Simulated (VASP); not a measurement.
## Geometry relaxation, with input and output: LuAl₃N₄ (part 4 of 5)

LuAl₃N₄ (P1, 8 atoms in the cell); Kohn-Sham DFT of a periodic cell, PBE, VASP PAW PBE potentials, recommended, no spin polarisation (VASP 6.6.1); cutoff 520 eV, 6×6×2 k-mesh, Gaussian smearing of 0.05 eV. The structure was built on a prototype by a generator; it need not be a known phase.

Geometry of the input (Å; fractional positions):
```
3.1464  0.0117  -0.0241
-1.5630  2.7267  0.0367
-0.0792  0.0931  10.6426
Lu 0.9724  0.9738  0.9038
Al 0.3296  0.6675  0.6507
Al 0.3725  0.6709  0.1761
Al 0.6764  0.3610  0.4262
N  0.3747  0.6629  0.4733
N  0.3194  0.6401  0.9991
N  0.6919  0.3106  0.2366
N  0.6707  0.3403  0.7141
```

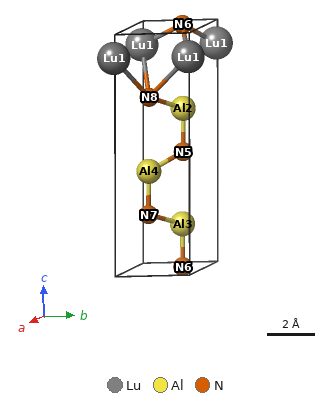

Fig. 1: The geometry at step 13, counting from 0 (ball-and-stick view of the cell of the calculation, seen slightly off an axis; atoms are numbered from 1 in the order of the input).

## Parts of OUTCAR, continued
```
------------------------ aborting loop because EDIFF is reached ----------------------------------------

  FORCE on cell =-STRESS in cart. coord.  units (eV):
  Direction    XX          YY          ZZ          XY          YZ          ZX
  --------------------------------------------------------------------------------------
  -------------------------------------------------------------------------------------
  Total       -0.0019261     -0.0144490      0.0649949     -0.0248075      0.0006529     -0.0049099
  in kB       -0.0330212     -0.2477115      1.1142648     -0.4252970      0.0111929     -0.0841750
  external PRESSURE =       0.2778440 kB  Pullay stress =       0.0000000 kB

 VOLUME and BASIS-vectors are now :
 -----------------------------------------------------------------------------
  energy-cutoff  :      520.00
  volume of cell :       93.45
      direct lattice vectors                 reciprocal lattice vectors
     3.205535593  0.001065482  0.000296003     0.311900473  0.180108370  0.000098691
    -1.601904949  2.774080080 -0.001301280    -0.000119805  0.360410724  0.000097424
    -0.001684277 -0.002840884 10.507481341    -0.000008801  0.000039561  0.095170295

 POSITION                                       TOTAL-FORCE (eV/Angst)
 -----------------------------------------------------------------------------------
     -1.56998      2.74722      9.47098         0.006614      0.019540     -0.011455
      0.03770      1.84093      6.86469         0.001225     -0.010723      0.016839
      0.03719      1.83319      1.86415         0.008141     -0.004317     -0.015304
      1.64405      0.91362      4.36724        -0.018350      0.002338      0.031356
      0.04033      1.83856      4.99162         0.000435     -0.004288     -0.022344
      0.03370      1.82573     10.50302        -0.000624      0.006029      0.007812
      1.64047      0.90986      2.49128         0.000895      0.000369     -0.000916
      1.64017      0.91702      7.56536         0.001663     -0.008948     -0.005989
 -----------------------------------------------------------------------------------
    total drift:                                0.002250     -0.002926      0.009699

  FREE ENERGIE OF THE ION-ELECTRON SYSTEM (eV)
  ---------------------------------------------------
  free  energy   TOTEN  =       -59.7156226134 eV

  energy  without entropy=      -59.7156226134  energy(sigma->0) =      -59.71562261

--------------------------------------- Ionic step       33  -------------------------------------------

 number of electron      53.9999993 magnetization

 Free energy of the ion-electron system (eV)
  ---------------------------------------------------
  ext. energy  EPLUGINS =         0.00000000
  ---------------------------------------------------
  free energy    TOTEN  =       -59.71568517 eV

  energy without entropy =      -59.71568517  energy(sigma->0) =      -59.71568517

 E-fermi :   5.2217     XC(G=0): -11.1518

 val. band max:        5.0084913371   @ k =   0.5000   0.0000   0.5000
 cond. band min:       7.8306280657   @ k =   0.5000   0.0000   0.5000
 fundamental gap:      2.8221367286
 Fermi energy:         5.2217197214

 k-point     1 :       0.0000    0.0000    0.0000
  band No.  band energies     occupation
      1     -48.5260      2.00000
      2     -19.5548      2.00000
      3     -18.9495      2.00000
      4     -18.9454      2.00000
      5     -10.1408      2.00000
      6      -9.2513      2.00000
      7      -8.6679      2.00000
      8      -7.0606      2.00000
      9      -0.6699      2.00000
     10       1.1443      2.00000
     11       1.8258      2.00000
     12       2.4768      2.00000
     13       2.4782      2.00000
     14       2.6574      2.00000
     15       2.7450      2.00000
     16       2.7466      2.00000
     17       2.8164      2.00000
     18       2.8348      2.00000
     19       3.3375      2.00000
     20       3.3395      2.00000
     21       3.8350      2.00000
     22       3.8400      2.00000
     23       4.4845      2.00000
     24       4.4907      2.00000
     25       4.4972      2.00000
     26       4.8136      2.00000
     27       4.8184      2.00000
     28       8.0177      0.00000
     29       9.3679      0.00000
     30      10.4681      0.00000
     31      11.0633      0.00000
     32      11.0772      0.00000

 k-point     2 :       0.1667    0.0000   -0.0000
  band No.  band energies     occupation
      1     -48.5107      2.00000
      2     -19.5061      2.00000
      3     -19.2182      2.00000
      4     -19.0009      2.00000
      5      -9.8290      2.00000
      6      -8.9971      2.00000
      7      -8.4197      2.00000
      8      -6.9033      2.00000
      9      -0.2781      2.00000
     10       1.0564      2.00000
     11       1.5309      2.00000
     12       2.2192      2.00000
     13       2.4898      2.00000
     14       2.5054      2.00000
     15       2.6400      2.00000
     16       2.6714      2.00000
     17       2.7056      2.00000
     18       2.7671      2.00000
     19       2.7689      2.00000
     20       3.0846      2.00000
     21       3.1661      2.00000
     22       3.5729      2.00000
     23       3.6293      2.00000
     24       4.1826      2.00000
     25       4.2985      2.00000
     26       4.6041      2.00000
     27       4.8644      2.00000
     28       9.0507      0.00000
     29       9.8047      0.00000
     30      10.5629      0.00000
     31      10.9150      0.00000
     32      11.4132      0.00000

 k-point     3 :       0.3333    0.0000    0.0000
  band No.  band energies     occupation
      1     -48.4798      2.00000
      2     -19.7495      2.00000
      3     -19.3674      2.00000
      4     -19.1090      2.00000
      5      -9.0692      2.00000
      6      -8.4497      2.00000
      7      -7.9010      2.00000
      8      -6.6417      2.00000
      9      -0.3118      2.00000
     10       0.0992      2.00000
     11       0.7470      2.00000
     12       1.0757      2.00000
     13       2.0241      2.00000
     14       2.4677      2.00000
     15       2.5190      2.00000
     16       2.5906      2.00000
     17       2.6646      2.00000
     18       2.7178      2.00000
     19       2.7265      2.00000
     20       2.7955      2.00000
     21       2.8594      2.00000
     22       3.2143      2.00000
     23       3.4364      2.00000
     24       3.8394      2.00000
     25       3.9662      2.00000
     26       4.1827      2.00000
     27       4.9629      2.00000
     28       8.3900      0.00000
     29       9.4686      0.00000
     30      10.3383      0.00000
     31      11.1484      0.00000
     32      11.7666      0.00000

 k-point     4 :       0.5000    0.0000   -0.0000
  band No.  band energies     occupation
      1     -48.4643      2.00000
      2     -19.9799      2.00000
      3     -19.3133      2.00000
      4     -19.1620      2.00000
      5      -8.5239      2.00000
      6      -8.2022      2.00000
      7      -7.6314      2.00000
      8      -6.5267      2.00000
      9      -1.1358      2.00000
     10      -0.6521      2.00000
     11       0.1507      2.00000
     12       1.5556      2.00000
     13       2.1927      2.00000
     14       2.3116      2.00000
     15       2.6077      2.00000
     16       2.6104      2.00000
     17       2.7197      2.00000
     18       2.7280      2.00000
     19       2.7481      2.00000
     20       2.7829      2.00000
     21       2.7882      2.00000
     22       3.0052      2.00000
     23       3.0339      2.00000
     24       3.7814      2.00000
     25       3.8108      2.00000
     26       3.8742      2.00000
     27       4.9814      2.00000
     28       7.9937      0.00000
     29       9.3078      0.00000
     30       9.8526      0.00000
     31      11.2033      0.00000
     32      11.8123      0.00000

 k-point     5 :      -0.0000    0.1667   -0.0000
  band No.  band energies     occupation
      1     -48.5106      2.00000
      2     -19.5058      2.00000
      3     -19.2152      2.00000
      4     -19.0046      2.00000
      5      -9.8284      2.00000
      6      -8.9967      2.00000
      7      -8.4192      2.00000
      8      -6.9040      2.00000
      9      -0.2777      2.00000
     10       1.0551      2.00000
     11       1.5363      2.00000
     12       2.2172      2.00000
     13       2.4899      2.00000
     14       2.5043      2.00000
     15       2.6423      2.00000
     16       2.6722      2.00000
     17       2.7075      2.00000
     18       2.7675      2.00000
     19       2.7684      2.00000
     20       3.0856      2.00000
     21       3.1651      2.00000
     22       3.5771      2.00000
     23       3.6268      2.00000
     24       4.1807      2.00000
     25       4.2895      2.00000
     26       4.6046      2.00000
     27       4.8573      2.00000
     28       9.0528      0.00000
     29       9.8168      0.00000
     30      10.5742      0.00000
     31      10.9186      0.00000
     32      11.4057      0.00000

 [... the levels of 18 k-points are left out ...]

 k-point    24 :       0.5000    0.0000    0.5000
  band No.  band energies     occupation
      1     -48.4643      2.00000
      2     -19.9800      2.00000
      3     -19.3133      2.00000
      4     -19.1620      2.00000
      5      -8.5315      2.00000
      6      -8.1883      2.00000
      7      -7.6377      2.00000
      8      -6.5277      2.00000
      9      -1.1695      2.00000
     10      -0.5880      2.00000
     11       0.1487      2.00000
     12       1.5329      2.00000
     13       2.1117      2.00000
     14       2.3081      2.00000
     15       2.6007      2.00000
     16       2.6042      2.00000
     17       2.6602      2.00000
     18       2.7138      2.00000
     19       2.7480      2.00000
     20       2.7735      2.00000
     21       2.7757      2.00000
     22       3.0876      2.00000
     23       3.3158      2.00000
     24       3.5048      2.00000
     25       3.7400      2.00000
     26       4.0560      2.00000
     27       5.0085      2.00000
     28       7.8306      0.00000
     29       9.4990      0.00000
     30       9.9956      0.00000
     31      10.8121      0.00000
     32      11.7372      0.00000

 [... further k-points ...]

------------------------ aborting loop because EDIFF is reached ----------------------------------------

  FORCE on cell =-STRESS in cart. coord.  units (eV):
  Direction    XX          YY          ZZ          XY          YZ          ZX
  --------------------------------------------------------------------------------------
  -------------------------------------------------------------------------------------
  Total       -0.1479429     -0.1500142     -0.1741229     -0.0168616      0.0082464     -0.0014405
  in kB       -2.5357122     -2.5712139     -2.9844317     -0.2890052      0.1413423     -0.0246899
  external PRESSURE =      -2.6971193 kB  Pullay stress =       0.0000000 kB

 VOLUME and BASIS-vectors are now :
 -----------------------------------------------------------------------------
  energy-cutoff  :      520.00
  volume of cell :       93.48
      direct lattice vectors                 reciprocal lattice vectors
     3.205442188  0.000761219  0.000202110     0.311926651  0.180147568  0.000106812
    -1.602121551  2.774084315 -0.001239471    -0.000085600  0.360429916  0.000095408
    -0.001992058 -0.002782772 10.510845223    -0.000006008  0.000039039  0.095139837

 POSITION                                       TOTAL-FORCE (eV/Angst)
 -----------------------------------------------------------------------------------
     -1.57011      2.74839      9.47411         0.001065     -0.000275     -0.000597
      0.03743      1.84025      6.86736         0.003209     -0.005771     -0.007816
      0.03723      1.83290      1.86430         0.005513      0.000266      0.005274
      1.64292      0.91353      4.36949        -0.012156     -0.000161     -0.002435
      0.03976      1.83831      4.99239        -0.002466     -0.001124      0.012783
      0.03337      1.82606     10.50680         0.002037      0.013836     -0.012073
      1.64031      0.90963      2.49198         0.001588      0.001161      0.006068
      1.63999      0.91631      7.56729         0.001211     -0.007931     -0.001204
 -----------------------------------------------------------------------------------
    total drift:                               -0.003087     -0.017409      0.003383

  FREE ENERGIE OF THE ION-ELECTRON SYSTEM (eV)
  ---------------------------------------------------
  free  energy   TOTEN  =       -59.7156851721 eV

  energy  without entropy=      -59.7156851721  energy(sigma->0) =      -59.71568517

 reached required accuracy - stopping structural energy minimisation
```

## CONTCAR
```
LuAl3N4
   1.00000000000000
     3.2054421880504074    0.0007612191037285    0.0002021096397696
    -1.6021215508715680    2.7740843149792114   -0.0012394705555941
    -0.0019920581283975   -0.0027827715717926   10.5108452225215991
  Lu              Al              N
     1     3     4
Direct
     0.0063687860182778    0.9916410263439680    0.9014818118964473
     0.3439257663199104    0.6639345458740357    0.6534306892345473
     0.3420038030186102    0.6608069474944940    0.1774407457001880
     0.6775065929242111    0.3295381374624595    0.4157381328369598
     0.3441023421751448    0.6630542503706770    0.4750465280097351
     0.3404916531127425    0.6591647905612388    0.9996862941037314
     0.6757902843152371    0.3279563592219916    0.2371122551522814
     0.6774372921158668    0.3308474026711284    0.7199770030661029

  0.00000000E+00  0.00000000E+00  0.00000000E+00
  0.00000000E+00  0.00000000E+00  0.00000000E+00
  0.00000000E+00  0.00000000E+00  0.00000000E+00
  0.00000000E+00  0.00000000E+00  0.00000000E+00
  0.00000000E+00  0.00000000E+00  0.00000000E+00
  0.00000000E+00  0.00000000E+00  0.00000000E+00
  0.00000000E+00  0.00000000E+00  0.00000000E+00
  0.00000000E+00  0.00000000E+00  0.00000000E+00
```

## Trajectory as extended XYZ (Å, eV, eV/Å), 11 of the 33 frames kept, from step=0 to step=32
```
8
Lattice="3.1464 0.0117 -0.0241 -1.5630 2.7267 0.0367 -0.0792 0.0931 10.6426" Properties=species:S:1:pos:R:3:forces:R:3 step=0 energy=-59.03450
Lu    1.4659    2.7508    9.6307    0.2838   0.3058  -0.8151
Al   -0.0576    1.8845    6.9417    0.2859   0.2079   0.2728
Al    0.1094    1.8500    1.8901   -0.3007  -0.8540   0.5878
Al    1.5303    1.0320    4.5325    3.1166  -1.9154  -3.2100
N     0.1055    1.8559    5.0525   -3.2176   1.6781   1.6903
N    -0.0747    1.8420   10.6484   -0.1346  -0.1225   0.4357
N     1.6727    0.8771    2.5130   -0.1350   1.0357   0.8351
N     1.5220    1.0021    7.5967    0.1017  -0.3355   0.2034
8
Lattice="3.2079 -0.0076 -0.0282 -1.6106 2.7677 0.0344 -0.0958 0.0787 10.5470" Properties=species:S:1:pos:R:3:forces:R:3 step=3 energy=-59.62700
Lu    1.4717    2.7667    9.5181    0.2383   0.0255  -0.2127
Al   -0.0725    1.9013    6.8832    0.1176   0.0719   0.4529
Al    0.0899    1.8458    1.8846   -0.2105  -0.2481   0.2493
Al    1.6309    0.9771    4.4098   -0.1814   0.0124  -0.5062
N     0.0035    1.9135    5.0455    0.1528  -0.2093  -0.5247
N    -0.0098    1.7659    0.0137   -0.0404   0.1259  -0.0260
N     1.6924    0.8997    2.5071   -0.1219   0.3449   0.0757
N     1.5380    0.9841    7.5298    0.0454  -0.1231   0.4917
8
Lattice="3.2028 0.0120 -0.0009 -1.5911 2.7693 -0.0007 -0.0056 -0.0028 10.5064" Properties=species:S:1:pos:R:3:forces:R:3 step=6 energy=-59.69335
Lu    1.5862    2.7162    9.4690    0.1202   0.0089   0.0228
Al    0.0102    1.8585    6.8548    0.0831  -0.0763   0.1354
Al    0.0967    1.8241    1.8763   -0.0801   0.0915  -0.2451
Al    1.6641    0.9523    4.3707    0.0250  -0.0925  -0.0281
N     0.0611    1.8696    4.9858   -0.0673  -0.0150   0.0066
N    -0.0037    1.7845   10.5037    0.0327   0.1254   0.1143
N     1.7037    0.9176    2.4969   -0.1494  -0.0779   0.0003
N     1.6110    0.9311    7.5540    0.0356   0.0360  -0.0061
8
Lattice="3.2085 0.0092 0.0062 -1.5964 2.7708 -0.0097 0.0176 -0.0235 10.5000" Properties=species:S:1:pos:R:3:forces:R:3 step=10 energy=-59.70091
Lu    1.6201    2.6970    9.4660    0.0879   0.0553   0.0061
Al    0.0328    1.8396    6.8513    0.0422  -0.0395   0.0777
Al    0.0887    1.8244    1.8566   -0.0444   0.0195   0.1650
Al    1.6752    0.9349    4.3670   -0.0181  -0.0550  -0.1268
N     0.0667    1.8554    4.9765   -0.0246  -0.0390   0.1419
N     0.0037    1.8001   -0.0002    0.0332   0.0476  -0.2014
N     1.6979    0.9096    2.4904   -0.1149  -0.0084   0.0101
N     1.6335    0.9157    7.5638    0.0387   0.0196  -0.0726
8
Lattice="3.2075 0.0018 0.0044 -1.6023 2.7699 -0.0082 0.0118 -0.0210 10.5184" Properties=species:S:1:pos:R:3:forces:R:3 step=13 energy=-59.70916
Lu    1.6256    2.6997    9.4802    0.0269   0.0779  -0.0208
Al    0.0349    1.8318    6.8722    0.0010   0.0176  -0.0588
Al    0.0692    1.8248    1.8605   -0.0677  -0.0098  -0.0240
Al    1.6656    0.9203    4.3687   -0.0482  -0.0165   0.0599
N     0.0560    1.8442    4.9948    0.0140  -0.0470  -0.0190
N     0.0198    1.7888   10.5117    0.0726  -0.0049   0.0047
N     1.6726    0.9046    2.4897   -0.0342   0.0185   0.0707
N     1.6343    0.9136    7.5771    0.0356  -0.0358  -0.0126
8
Lattice="3.2081 -0.0035 0.0004 -1.6071 2.7745 -0.0030 -0.0012 -0.0090 10.5144" Properties=species:S:1:pos:R:3:forces:R:3 step=16 energy=-59.71367
Lu   -1.5789    2.7321    9.4696   -0.0050   0.0287   0.0754
Al    0.0330    1.8383    6.8717    0.0000   0.0058  -0.0171
Al    0.0406    1.8288    1.8587   -0.0198   0.0257   0.0525
Al    1.6474    0.9119    4.3720    0.0094  -0.0223  -0.0062
N     0.0460    1.8355    5.0011   -0.0450   0.0192  -0.0976
N     0.0221    1.8126   10.5064    0.0437   0.0167  -0.0518
N     1.6439    0.9083    2.4915    0.0073  -0.0328   0.0315
N     1.6361    0.9167    7.5715    0.0094  -0.0411   0.0133
8
Lattice="3.2054 -0.0018 0.0005 -1.6043 2.7722 -0.0024 -0.0011 -0.0067 10.5041" Properties=species:S:1:pos:R:3:forces:R:3 step=19 energy=-59.71466
Lu   -1.5740    2.7354    9.4634    0.0031   0.0297  -0.0225
Al    0.0350    1.8389    6.8643    0.0045  -0.0097   0.0032
Al    0.0379    1.8294    1.8589   -0.0050   0.0102   0.0273
Al    1.6454    0.9110    4.3682    0.0039  -0.0098   0.0064
N     0.0452    1.8345    4.9934   -0.0423   0.0090  -0.0494
N     0.0273    1.8157   10.4938    0.0259   0.0145   0.0797
N     1.6406    0.9082    2.4917    0.0046  -0.0179  -0.0401
N     1.6372    0.9165    7.5647    0.0053  -0.0261  -0.0047
8
Lattice="3.2050 -0.0007 0.0005 -1.6032 2.7721 -0.0021 -0.0009 -0.0055 10.5030" Properties=species:S:1:pos:R:3:forces:R:3 step=22 energy=-59.71511
Lu   -1.5721    2.7383    9.4627    0.0004   0.0052   0.0096
Al    0.0362    1.8398    6.8636    0.0052  -0.0155  -0.0185
Al    0.0375    1.8306    1.8601    0.0027   0.0002   0.0218
Al    1.6455    0.9115    4.3681   -0.0060   0.0006  -0.0265
N     0.0441    1.8355    4.9906   -0.0243   0.0057   0.0054
N     0.0300    1.8183   10.4946    0.0097   0.0192   0.0355
N     1.6402    0.9084    2.4910    0.0061  -0.0024  -0.0148
N     1.6382    0.9167    7.5640    0.0063  -0.0130  -0.0124
8
Lattice="3.2064 0.0014 0.0003 -1.6021 2.7751 -0.0011 -0.0015 -0.0020 10.5072" Properties=species:S:1:pos:R:3:forces:R:3 step=26 energy=-59.71540
Lu   -1.5704    2.7476    9.4697    0.0076   0.0339   0.0209
Al    0.0380    1.8428    6.8643    0.0014  -0.0095   0.0333
Al    0.0372    1.8344    1.8648    0.0098  -0.0068  -0.0375
Al    1.6454    0.9143    4.3670   -0.0253   0.0083   0.0397
N     0.0408    1.8400    4.9920    0.0033  -0.0072  -0.0358
N     0.0340    1.8275   10.5031   -0.0035  -0.0100  -0.0120
N     1.6410    0.9106    2.4912    0.0021   0.0007   0.0104
N     1.6407    0.9186    7.5659    0.0045  -0.0093  -0.0190
```

(Continued in part 5 of 5.)

Time and hardware: the PBE cell relaxation behind this (8 atoms in its input) took 28 min (wall time) on one MPI rank of Intel Xeon Platinum 8488C (Sapphire Rapids). Command: `mpirun -np 1 vasp_std > vasp.out`. The host was shared with other jobs.

A second look at the settings:

The output of the VASP run above holds a warning:

```
You have a (more or less) 'small supercell' and for smaller cells
it is recommended to use the reciprocal-space projection scheme!
The real-space optimization is not efficient for small cells and it
is also less accurate ...
Therefore, set LREAL=.FALSE. in the INCAR file.
```

LREAL = Auto evaluates the projectors on a real-space grid. That approximation is meant to save time in large cells, and LREAL = .FALSE. avoids its error.

So the calculation was run again with this line in the INCAR, all else as before:

```
LREAL = .FALSE.
```

The warning no longer appears.

|  | first run | second run |
| --- | --- | --- |
| energy per atom, σ → 0 (eV) | -7.4645 | -7.4647 |
| relaxed volume per atom (Å³) | 11.68 | 11.67 |
| relaxed length of the first cell vector (Å) | 3.205 | 3.204 |

Here the values hardly move, which could only be known by checking.

Both runs used VASP 6.6.1, the later one in a build with local bug fixes. The second took 16 min on one core of an Intel Xeon 6975P-C, on a shared host.
